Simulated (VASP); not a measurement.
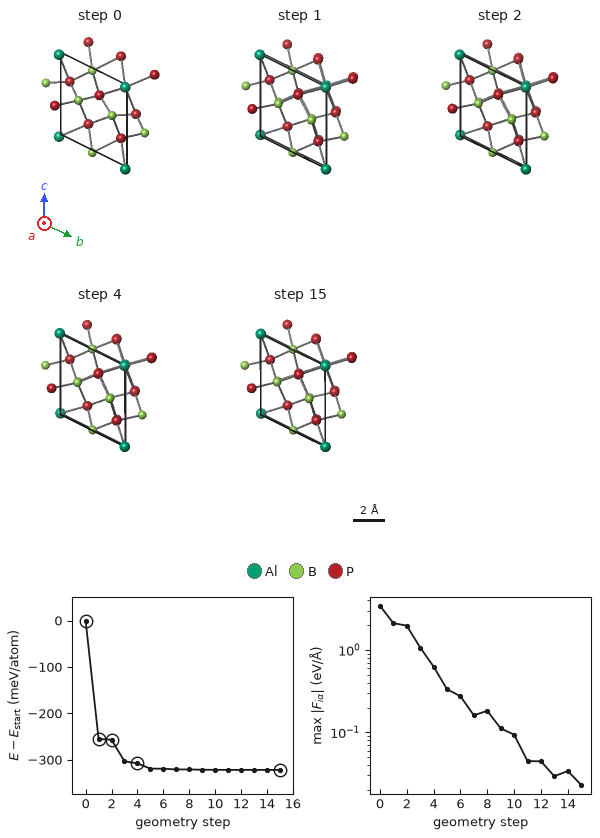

Frames of a relaxation of crystalline AlB₃P₄ (a generated structure, set up in P1), marked on the history of the run. The picture is a ball-and-stick view of the cell of the calculation, reduced to other axes, seen along the a axis. Lengths and directions refer to the drawn axes.

The run lets cell and atoms move.

These are results of Kohn-Sham DFT of a periodic cell, PBE, VASP PAW PBE potentials, recommended in VASP 6.6.1, not measurements.

Input file:
```
ALGO = Fast
EDIFF = 1E-5
EDIFFG = -0.03
ENCUT = 520
GGA = PE
IBRION = 2
ISIF = 3
ISMEAR = 0
ISYM = 0
KPAR = 2
LASPH = T
LCHARG = F
LREAL = Auto
LWAVE = F
NELM = 80
NSW = 110
PREC = Normal
SIGMA = 0.05
```

Launched with:
```bash
cat potpaw_PBE.64/Al/POTCAR potpaw_PBE.64/B/POTCAR potpaw_PBE.64/P/POTCAR > POTCAR
mpirun -np 2 vasp_std > vasp.out
```

Question: What happens along the run?

Answer: The energy falls by 322 meV per atom in 15 geometry steps. Largest force component: 3.4 eV/Å at the start, 0.023 eV/Å at the end. Pressure: −1.22 GPa at the start and 0.02 GPa at the end. The largest move relative to the cell is that of a P atom, 0.25 Å along [−1 −2 −2]. Largest moves by element: P 0.25 Å, B 0.24 Å, Al 0.19 Å. The drawn cell changes as follows: a 4.807 → 4.809 Å (0.0 %), b 4.920 → 4.806 Å (−2.3 %), c 5.893 → 5.863 Å (−0.5 %), α 113.9° → 114.2°, β 112.1° → 114.2°, γ 90.7° → 90.0°; the volume changes by −4.7 %. Some distances before and after: P–P 2.877 → 3.273 Å, B–P 2.374 → 1.987 Å, B–P 2.222 → 1.987 Å, B–P 1.821 → 2.035 Å. Bond angles that change, for instance: P–Al–P 94.8° → 111.5°, Al–P–B 89.2° → 105.4°, B–P–B 129.4° → 113.3°. The space group (tolerance 0.01 Å) goes from P1 (No. 1) to I-42m (No. 121). From step 0 to 1: a P atom moves most (0.23 Å), volume −1.7 %, energy −255 meV per atom. From step 1 to 2: a P atom moves most (0.02 Å), volume +0.2 %, energy −2.0 meV per atom. From step 2 to 4: B and P atoms move most (0.08 Å), volume −2.9 %, energy −50.9 meV per atom. From step 4 to 15: B atoms move most (0.06 Å), volume −0.3 %, energy −14.0 meV per atom.

| step | E − E(0), meV/atom | largest force component, eV/Å | pressure, GPa | volume, Å³/atom |
| --- | --- | --- | --- | --- |
| 0 | 0.00 | 3.4332 | -1.22 | 14.481 |
| 1 | -254.76 | 2.1105 | -2.30 | 14.240 |
| 2 | -256.77 | 1.9679 | -2.74 | 14.261 |
| 3 | -303.04 | 1.0690 | 1.47 | 13.722 |
| 4 | -307.70 | 0.6284 | 0.13 | 13.843 |
| 5 | -318.89 | 0.3335 | -0.06 | 13.812 |
| 6 | -319.00 | 0.2741 | -0.07 | 13.815 |
| 7 | -320.64 | 0.1610 | -0.03 | 13.801 |
| 8 | -320.66 | 0.1825 | -0.03 | 13.799 |
| 9 | -321.27 | 0.1118 | 0.11 | 13.791 |
| 10 | -321.40 | 0.0939 | 0.18 | 13.785 |
| 11 | -321.59 | 0.0448 | -0.09 | 13.815 |
| 12 | -321.59 | 0.0446 | -0.08 | 13.813 |
| 13 | -321.66 | 0.0294 | -0.03 | 13.809 |
| 14 | -321.67 | 0.0340 | -0.01 | 13.806 |
| 15 | -321.70 | 0.0231 | 0.02 | 13.803 |

The PBE cell relaxation behind this (8 atoms in its input) took 9.6 min on 2 MPI ranks of AMD EPYC 7R13 (Zen 3). The host was shared, so the time is rough.

Follow-up:

The output of the VASP run above holds a warning:

```
You have a (more or less) 'small supercell' and for smaller cells
it is recommended to use the reciprocal-space projection scheme!
The real-space optimization is not efficient for small cells and it
is also less accurate ...
Therefore, set LREAL=.FALSE. in the INCAR file.
```

LREAL = Auto evaluates the projectors on a real-space grid. That approximation is meant to save time in large cells, and LREAL = .FALSE. avoids its error.

The run was repeated with this line in the INCAR, all else as before:

```
LREAL = .FALSE.
```

The warning no longer appears.

|  | first run | second run |
| --- | --- | --- |
| relaxed volume per atom (Å³) | 13.80 | 13.80 |

Here the values hardly move, which could only be known by checking.

Both runs used VASP 6.6.1, the later one in a build with local bug fixes. The second took 6.5 min on one core of an Intel Xeon 6975P-C, on a shared host.
